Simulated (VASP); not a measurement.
# Geometry relaxation of MgO (part 3 of 3)

Continued. System: MgO (2 atoms in the cell). Method: Kohn-Sham DFT of a periodic cell, PBE, VASP PAW PBE potentials, recommended, no spin polarisation (VASP 6.6.1); cutoff 200 eV, 12×12×12 k-mesh, Gaussian smearing of 0.02 eV. The structure derives from an entry of the Crystallography Open Database.

Geometry of the input (Å; fractional positions):
```
0.0000  2.1085  2.1085
2.1085  0.0000  2.1085
2.1085  2.1085  0.0000
Mg 0.0000  0.0000  0.0000
O  0.5000  0.5000  0.5000
```

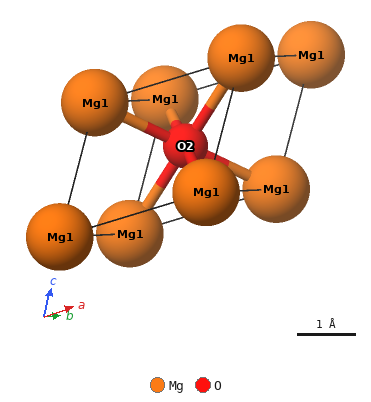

*The geometry at step 12, counting from 0 (ball-and-stick view of the cell of the calculation, seen at an oblique angle; atoms are numbered from 1 in the order of the input).*

### Parts of OUTCAR, continued
```
 number of electron       8.0000018 magnetization

------------------------ aborting loop because EDIFF is reached ----------------------------------------

  FORCE on cell =-STRESS in cart. coord.  units (eV):
  Direction    XX          YY          ZZ          XY          YZ          ZX
  --------------------------------------------------------------------------------------
  -------------------------------------------------------------------------------------
  Total        0.0404310      0.0404310      0.0404310      0.0000000      0.0000000      0.0000000
  in kB        4.8539099      4.8539099      4.8539099      0.0000000      0.0000000      0.0000000
  external PRESSURE =      -1.2460901 kB  Pullay stress =       6.1000000 kB

 VOLUME and BASIS-vectors are now :
 -----------------------------------------------------------------------------
  energy-cutoff  :      200.00
  volume of cell :       13.35
      direct lattice vectors                 reciprocal lattice vectors
    -0.000000000  1.882642133  1.882642133    -0.265584198  0.265584198  0.265584198
     1.882642133 -0.000000000  1.882642133     0.265584198 -0.265584198  0.265584198
     1.882642133  1.882642133  0.000000000     0.265584198  0.265584198 -0.265584198

 POSITION                                       TOTAL-FORCE (eV/Angst)
 -----------------------------------------------------------------------------------
      0.00000      0.00000      0.00000         0.000000      0.000000     -0.000000
      1.88264      1.88264      1.88264        -0.000000     -0.000000      0.000000
 -----------------------------------------------------------------------------------
    total drift:                               -0.000000     -0.000000     -0.000000

  FREE ENERGIE OF THE ION-ELECTRON SYSTEM (eV)
  ---------------------------------------------------
  free  energy   TOTEN  =       -15.7841993173 eV

  energy  without entropy=      -15.7841993173  energy(sigma->0) =      -15.78419932

  enthalpy is  TOTEN    =       -15.7333889224 eV   P V=        0.0508103948

--------------------------------------- Ionic step       23  -------------------------------------------

 number of electron       8.0000018 magnetization

------------------------ aborting loop because EDIFF is reached ----------------------------------------

  FORCE on cell =-STRESS in cart. coord.  units (eV):
  Direction    XX          YY          ZZ          XY          YZ          ZX
  --------------------------------------------------------------------------------------
  -------------------------------------------------------------------------------------
  Total        0.0598286      0.0598286      0.0598286      0.0000000      0.0000000     -0.0000000
  in kB        7.1849017      7.1849017      7.1849017      0.0000000      0.0000000     -0.0000000
  external PRESSURE =       1.0849017 kB  Pullay stress =       6.1000000 kB

 VOLUME and BASIS-vectors are now :
 -----------------------------------------------------------------------------
  energy-cutoff  :      200.00
  volume of cell :       13.34
      direct lattice vectors                 reciprocal lattice vectors
    -0.000000000  1.882447627  1.882447627    -0.265611639  0.265611639  0.265611639
     1.882447627 -0.000000000  1.882447627     0.265611639 -0.265611639  0.265611639
     1.882447627  1.882447627  0.000000000     0.265611639  0.265611639 -0.265611639

 POSITION                                       TOTAL-FORCE (eV/Angst)
 -----------------------------------------------------------------------------------
      1.88245      1.88245      3.76490         0.000000     -0.000000      0.000000
      1.88245      1.88245      1.88245        -0.000000      0.000000     -0.000000
 -----------------------------------------------------------------------------------
    total drift:                               -0.000000     -0.000000     -0.000000

  FREE ENERGIE OF THE ION-ELECTRON SYSTEM (eV)
  ---------------------------------------------------
  free  energy   TOTEN  =       -15.7841842437 eV

  energy  without entropy=      -15.7841842437  energy(sigma->0) =      -15.78418424

  enthalpy is  TOTEN    =       -15.7333895957 eV   P V=        0.0507946480

--------------------------------------- Ionic step       24  -------------------------------------------

 number of electron       8.0000018 magnetization

 Free energy of the ion-electron system (eV)
  ---------------------------------------------------
  ext. energy  EPLUGINS =         0.00000000
  ---------------------------------------------------
  free energy    TOTEN  =       -15.78419187 eV

  energy without entropy =      -15.78419187  energy(sigma->0) =      -15.78419187

 E-fermi :   6.4436     XC(G=0): -12.7869

 val. band max:        6.3080114276   @ k =   0.0000   0.0000   0.0000
 cond. band min:      14.7377934546   @ k =   0.0000   0.0000   0.0000
 fundamental gap:      8.4297820270
 Fermi energy:         6.4436126574

 k-point     1 :       0.0000    0.0000    0.0000
  band No.  band energies     occupation
      1     -13.4338      2.00000
      2       6.3080      2.00000
      3       6.3080      2.00000
      4       6.3080      2.00000
      5      14.7378      0.00000
      6      23.9594      0.00000
      7      23.9594      0.00000
      8      23.9594      0.00000

 k-point     2 :       0.0833    0.0000    0.0000
  band No.  band energies     occupation
      1     -13.3378      2.00000
      2       5.5553      2.00000
      3       6.0882      2.00000
      4       6.0883      2.00000
      5      15.1777      0.00000
      6      22.8960      0.00000
      7      24.2268      0.00000
      8      24.2268      0.00000

 k-point     3 :       0.1667    0.0000    0.0000
  band No.  band energies     occupation
      1     -12.9898      2.00000
      2       4.2733      2.00000
      3       5.8502      2.00000
      4       5.8502      2.00000
      5      16.0897      0.00000
      6      21.5582      0.00000
      7      24.9316      0.00000
      8      24.9316      0.00000

 k-point     4 :       0.2500    0.0000    0.0000
  band No.  band energies     occupation
      1     -12.4722      2.00000
      2       2.6888      2.00000
      3       5.5536      2.00000
      4       5.5536      2.00000
      5      16.6806      0.00000
      6      21.2146      0.00000
      7      25.7526      0.00000
      8      25.7526      0.00000

 k-point     5 :       0.3333    0.0000    0.0000
  band No.  band energies     occupation
      1     -11.8536      2.00000
      2       1.3055      2.00000
      3       5.2922      2.00000
      4       5.2922      2.00000
      5      16.6898      0.00000
      6      22.2705      0.00000
      7      26.2536      0.00000
      8      26.2536      0.00000

 [... the levels of 18 k-points are left out ...]

 k-point    24 :      -0.4167    0.1667    0.0000
  band No.  band energies     occupation
      1     -11.0825      2.00000
      2       0.3682      2.00000
      3       3.7034      2.00000
      4       4.6733      2.00000
      5      17.7838      0.00000
      6      22.3092      0.00000
      7      25.0081      0.00000
      8      27.4927      0.00000

 [... further k-points ...]

------------------------ aborting loop because EDIFF is reached ----------------------------------------

  FORCE on cell =-STRESS in cart. coord.  units (eV):
  Direction    XX          YY          ZZ          XY          YZ          ZX
  --------------------------------------------------------------------------------------
  -------------------------------------------------------------------------------------
  Total        0.0500103      0.0500103      0.0500103      0.0000000      0.0000000      0.0000000
  in kB        6.0049357      6.0049357      6.0049357      0.0000000      0.0000000      0.0000000
  external PRESSURE =      -0.0950643 kB  Pullay stress =       6.1000000 kB

 VOLUME and BASIS-vectors are now :
 -----------------------------------------------------------------------------
  energy-cutoff  :      200.00
  volume of cell :       13.34
      direct lattice vectors                 reciprocal lattice vectors
    -0.000000000  1.882538140  1.882538140    -0.265598869  0.265598869  0.265598869
     1.882538140 -0.000000000  1.882538140     0.265598869 -0.265598869  0.265598869
     1.882538140  1.882538140  0.000000000     0.265598869  0.265598869 -0.265598869

 POSITION                                       TOTAL-FORCE (eV/Angst)
 -----------------------------------------------------------------------------------
      0.00000      0.00000      0.00000        -0.000000     -0.000000      0.000000
      1.88254      1.88254      1.88254         0.000000      0.000000     -0.000000
 -----------------------------------------------------------------------------------
    total drift:                               -0.000000     -0.000000     -0.000000

  FREE ENERGIE OF THE ION-ELECTRON SYSTEM (eV)
  ---------------------------------------------------
  free  energy   TOTEN  =       -15.7841918722 eV

  energy  without entropy=      -15.7841918722  energy(sigma->0) =      -15.78419187

  enthalpy is  TOTEN    =       -15.7333898968 eV   P V=        0.0508019753

 reached required accuracy - stopping structural energy minimisation
```

### CONTCAR
```
MgO
   1.00000000000000
    -0.0000000000000000    1.8825381397394454    1.8825381397394454
     1.8825381397394454   -0.0000000000000000    1.8825381397394454
     1.8825381397394454    1.8825381397394454    0.0000000000000000
  Mg              O
     1     1
Direct
     0.0000000000000000    0.0000000000000000    0.0000000000000000
     0.5000000000000000    0.5000000000000000    0.5000000000000000

  0.00000000E+00  0.00000000E+00  0.00000000E+00
  0.00000000E+00  0.00000000E+00  0.00000000E+00
```

### Trajectory as extended XYZ (Å, eV, eV/Å), 24 frames, from step=0 to step=23
```
2
Lattice="0.0000 2.1085 2.1085 2.1085 0.0000 2.1085 2.1085 2.1085 0.0000" Properties=species:S:1:pos:R:3:forces:R:3 step=0 energy=-12.50539
Mg    0.0000    0.0000    0.0000    0.0000   0.0000   0.0000
O     2.1085    2.1085    2.1085    0.0000   0.0000   0.0000
2
Lattice="0.0000 1.1540 1.1540 1.1540 0.0000 1.1540 1.1540 1.1540 -0.0000" Properties=species:S:1:pos:R:3:forces:R:3 step=1 energy=94.37116
Mg    1.1540    1.1540    0.0000    0.0000   0.0000   0.0000
O     1.1540    1.1540    1.1540    0.0000   0.0000   0.0000
2
Lattice="0.0000 2.0126 2.0126 2.0126 0.0000 2.0126 2.0126 2.0126 -0.0000" Properties=species:S:1:pos:R:3:forces:R:3 step=2 energy=-14.61658
Mg    2.0126    2.0126    4.0252    0.0000   0.0000   0.0000
O     2.0126    2.0126    2.0126    0.0000   0.0000   0.0000
2
Lattice="0.0000 1.9612 1.9612 1.9612 0.0000 1.9612 1.9612 1.9612 -0.0000" Properties=species:S:1:pos:R:3:forces:R:3 step=3 energy=-15.34071
Mg    1.9612    1.9612    0.0000    0.0000   0.0000   0.0000
O     1.9612    1.9612    1.9612    0.0000   0.0000   0.0000
2
Lattice="0.0000 1.8778 1.8778 1.8778 0.0000 1.8778 1.8778 1.8778 -0.0000" Properties=species:S:1:pos:R:3:forces:R:3 step=4 energy=-15.78209
Mg    0.0000    0.0000    0.0000    0.0000   0.0000   0.0000
O     1.8778    1.8778    1.8778    0.0000   0.0000   0.0000
2
Lattice="0.0000 1.8828 1.8828 1.8828 0.0000 1.8828 1.8828 1.8828 -0.0000" Properties=species:S:1:pos:R:3:forces:R:3 step=5 energy=-15.78421
Mg    0.0000    0.0000    0.0000    0.0000   0.0000   0.0000
O     1.8828    1.8828    1.8828    0.0000   0.0000   0.0000
2
Lattice="-0.0000 1.8828 1.8828 1.8828 -0.0000 1.8828 1.8828 1.8828 0.0000" Properties=species:S:1:pos:R:3:forces:R:3 step=6 energy=-15.78421
Mg    3.7657    3.7657    3.7657    0.0000   0.0000   0.0000
O     1.8828    1.8828    1.8828    0.0000   0.0000   0.0000
2
Lattice="-0.0000 1.8828 1.8828 1.8828 -0.0000 1.8828 1.8828 1.8828 0.0000" Properties=species:S:1:pos:R:3:forces:R:3 step=7 energy=-15.78421
Mg    0.0000    0.0000    0.0000    0.0000   0.0000   0.0000
O     1.8828    1.8828    1.8828    0.0000   0.0000   0.0000
2
Lattice="-0.0000 1.8828 1.8828 1.8828 -0.0000 1.8828 1.8828 1.8828 0.0000" Properties=species:S:1:pos:R:3:forces:R:3 step=8 energy=-15.78421
Mg    1.8828    1.8828    3.7657    0.0000   0.0000   0.0000
O     1.8828    1.8828    1.8828    0.0000   0.0000   0.0000
2
Lattice="-0.0000 1.8828 1.8828 1.8828 -0.0000 1.8828 1.8828 1.8828 0.0000" Properties=species:S:1:pos:R:3:forces:R:3 step=9 energy=-15.78421
Mg    0.0000    0.0000    0.0000    0.0000   0.0000   0.0000
O     1.8828    1.8828    1.8828    0.0000   0.0000   0.0000
2
Lattice="-0.0000 1.8828 1.8828 1.8828 -0.0000 1.8828 1.8828 1.8828 0.0000" Properties=species:S:1:pos:R:3:forces:R:3 step=10 energy=-15.78421
Mg    1.8828    1.8828    3.7657    0.0000   0.0000   0.0000
O     1.8828    1.8828    1.8828    0.0000   0.0000   0.0000
2
Lattice="-0.0000 1.8828 1.8828 1.8828 -0.0000 1.8828 1.8828 1.8828 0.0000" Properties=species:S:1:pos:R:3:forces:R:3 step=11 energy=-15.78421
Mg    0.0000    0.0000    0.0000    0.0000   0.0000   0.0000
O     1.8828    1.8828    1.8828    0.0000   0.0000   0.0000
2
Lattice="-0.0000 1.8828 1.8828 1.8828 -0.0000 1.8828 1.8828 1.8828 0.0000" Properties=species:S:1:pos:R:3:forces:R:3 step=12 energy=-15.78421
Mg    1.8828    1.8828    3.7657    0.0000   0.0000   0.0000
O     1.8828    1.8828    1.8828    0.0000   0.0000   0.0000
2
Lattice="-0.0000 1.8828 1.8828 1.8828 -0.0000 1.8828 1.8828 1.8828 0.0000" Properties=species:S:1:pos:R:3:forces:R:3 step=13 energy=-15.78421
Mg    0.0000    0.0000    0.0000    0.0000   0.0000   0.0000
O     1.8828    1.8828    1.8828    0.0000   0.0000   0.0000
2
Lattice="-0.0000 1.8828 1.8828 1.8828 -0.0000 1.8828 1.8828 1.8828 0.0000" Properties=species:S:1:pos:R:3:forces:R:3 step=14 energy=-15.78421
Mg    1.8828    1.8828    3.7657    0.0000   0.0000   0.0000
O     1.8828    1.8828    1.8828    0.0000   0.0000   0.0000
2
Lattice="-0.0000 1.8828 1.8828 1.8828 -0.0000 1.8828 1.8828 1.8828 0.0000" Properties=species:S:1:pos:R:3:forces:R:3 step=15 energy=-15.78421
Mg    0.0000    0.0000    0.0000    0.0000   0.0000   0.0000
O     1.8828    1.8828    1.8828    0.0000   0.0000   0.0000
2
Lattice="-0.0000 1.8828 1.8828 1.8828 -0.0000 1.8828 1.8828 1.8828 0.0000" Properties=species:S:1:pos:R:3:forces:R:3 step=16 energy=-15.78421
Mg    1.8828    1.8828    3.7657    0.0000   0.0000   0.0000
O     1.8828    1.8828    1.8828    0.0000   0.0000   0.0000
2
Lattice="-0.0000 1.8828 1.8828 1.8828 -0.0000 1.8828 1.8828 1.8828 0.0000" Properties=species:S:1:pos:R:3:forces:R:3 step=17 energy=-15.78421
Mg    0.0000    0.0000    0.0000    0.0000   0.0000   0.0000
O     1.8828    1.8828    1.8828    0.0000   0.0000   0.0000
2
Lattice="-0.0000 1.8828 1.8828 1.8828 -0.0000 1.8828 1.8828 1.8828 0.0000" Properties=species:S:1:pos:R:3:forces:R:3 step=18 energy=-15.78421
Mg    1.8828    1.8828    3.7656    0.0000   0.0000   0.0000
O     1.8828    1.8828    1.8828    0.0000   0.0000   0.0000
2
Lattice="-0.0000 1.8828 1.8828 1.8828 -0.0000 1.8828 1.8828 1.8828 0.0000" Properties=species:S:1:pos:R:3:forces:R:3 step=19 energy=-15.78421
Mg    0.0000    0.0000    0.0000    0.0000   0.0000   0.0000
O     1.8828    1.8828    1.8828    0.0000   0.0000   0.0000
2
Lattice="-0.0000 1.8827 1.8827 1.8827 -0.0000 1.8827 1.8827 1.8827 0.0000" Properties=species:S:1:pos:R:3:forces:R:3 step=20 energy=-15.78420
Mg    1.8827    1.8827    3.7655    0.0000   0.0000   0.0000
O     1.8827    1.8827    1.8827    0.0000   0.0000   0.0000
2
Lattice="-0.0000 1.8826 1.8826 1.8826 -0.0000 1.8826 1.8826 1.8826 0.0000" Properties=species:S:1:pos:R:3:forces:R:3 step=21 energy=-15.78420
Mg    0.0000    0.0000    0.0000    0.0000   0.0000   0.0000
O     1.8826    1.8826    1.8826    0.0000   0.0000   0.0000
2
Lattice="-0.0000 1.8824 1.8824 1.8824 -0.0000 1.8824 1.8824 1.8824 0.0000" Properties=species:S:1:pos:R:3:forces:R:3 step=22 energy=-15.78418
Mg    1.8824    1.8824    3.7649    0.0000   0.0000   0.0000
O     1.8824    1.8824    1.8824    0.0000   0.0000   0.0000
2
Lattice="-0.0000 1.8825 1.8825 1.8825 -0.0000 1.8825 1.8825 1.8825 0.0000" Properties=species:S:1:pos:R:3:forces:R:3 step=23 energy=-15.78419
Mg    0.0000    0.0000    0.0000    0.0000   0.0000   0.0000
O     1.8825    1.8825    1.8825    0.0000   0.0000   0.0000
```

### Results in brief

| quantity | value |
| --- | --- |
| outcome | converged |
| space group (tolerance 0.01 Å) | Fm-3m (225) |
| electrons treated | 8 |
| free energy | −15.7842 eV |
| Fermi energy | 6.444 eV |
| gap on the k-point mesh | 8.43 eV |
| pressure | 0.60 GPa |
| final volume | 13.34 Å³ |
| largest force (length of the vector) at the end | under 0.001 eV/Å |
| final cell | a = 2.662 Å, b = 2.662 Å, c = 2.662 Å, α = 60.00°, β = 60.00°, γ = 60.00° |
| hardware | 1 thread of AMD EPYC (Zen 3), 64 GiB of memory available, shared host |
| wall time | 72 s |
| peak memory | 0.08 GiB |

### Remarks

The volume changed by more than 5 % on the plane waves of the start, so the result carries a basis error; a second relaxation from the end is advised.

A second look at the settings:

There is a fault in the input of the VASP run above. ENCUT = 200 eV lies below the default cutoff (ENMAX) of the O potential. An incomplete basis shows most in the stress, where it acts as a false pressure (Pulay stress), and so also in a relaxed cell. The usual choice for stresses is about 1.3 times the largest ENMAX.

So the calculation was run again with this line in the INCAR, all else as before:

```
ENCUT = 520
```

|  | first run | second run |
| --- | --- | --- |
| relaxed volume per atom (Å³) | 6.67 | 9.54 |
| relaxed length of the first cell vector (Å) | 2.662 | 2.999 |
| gap on the k mesh (eV) | 8.43 | 4.53 |

With the change the relaxed volume per atom grows by 2.87 Å³ (43 %) and the gap falls by 3.90 eV. As far as this setting goes, the second run's values are the better ones. The other settings and the input cell are as before, and weren't tested.

Both runs used VASP 6.6.1, the later one in a build with local bug fixes that don't change this comparison. The second took 17 s on one core of an Intel Xeon Platinum 8259CL, on a shared host.

The run was started with:

```sh
cat potpaw_PBE.64/Mg/POTCAR potpaw_PBE.64/O/POTCAR > POTCAR
mpirun -np 1 vasp_std > vasp.out
```
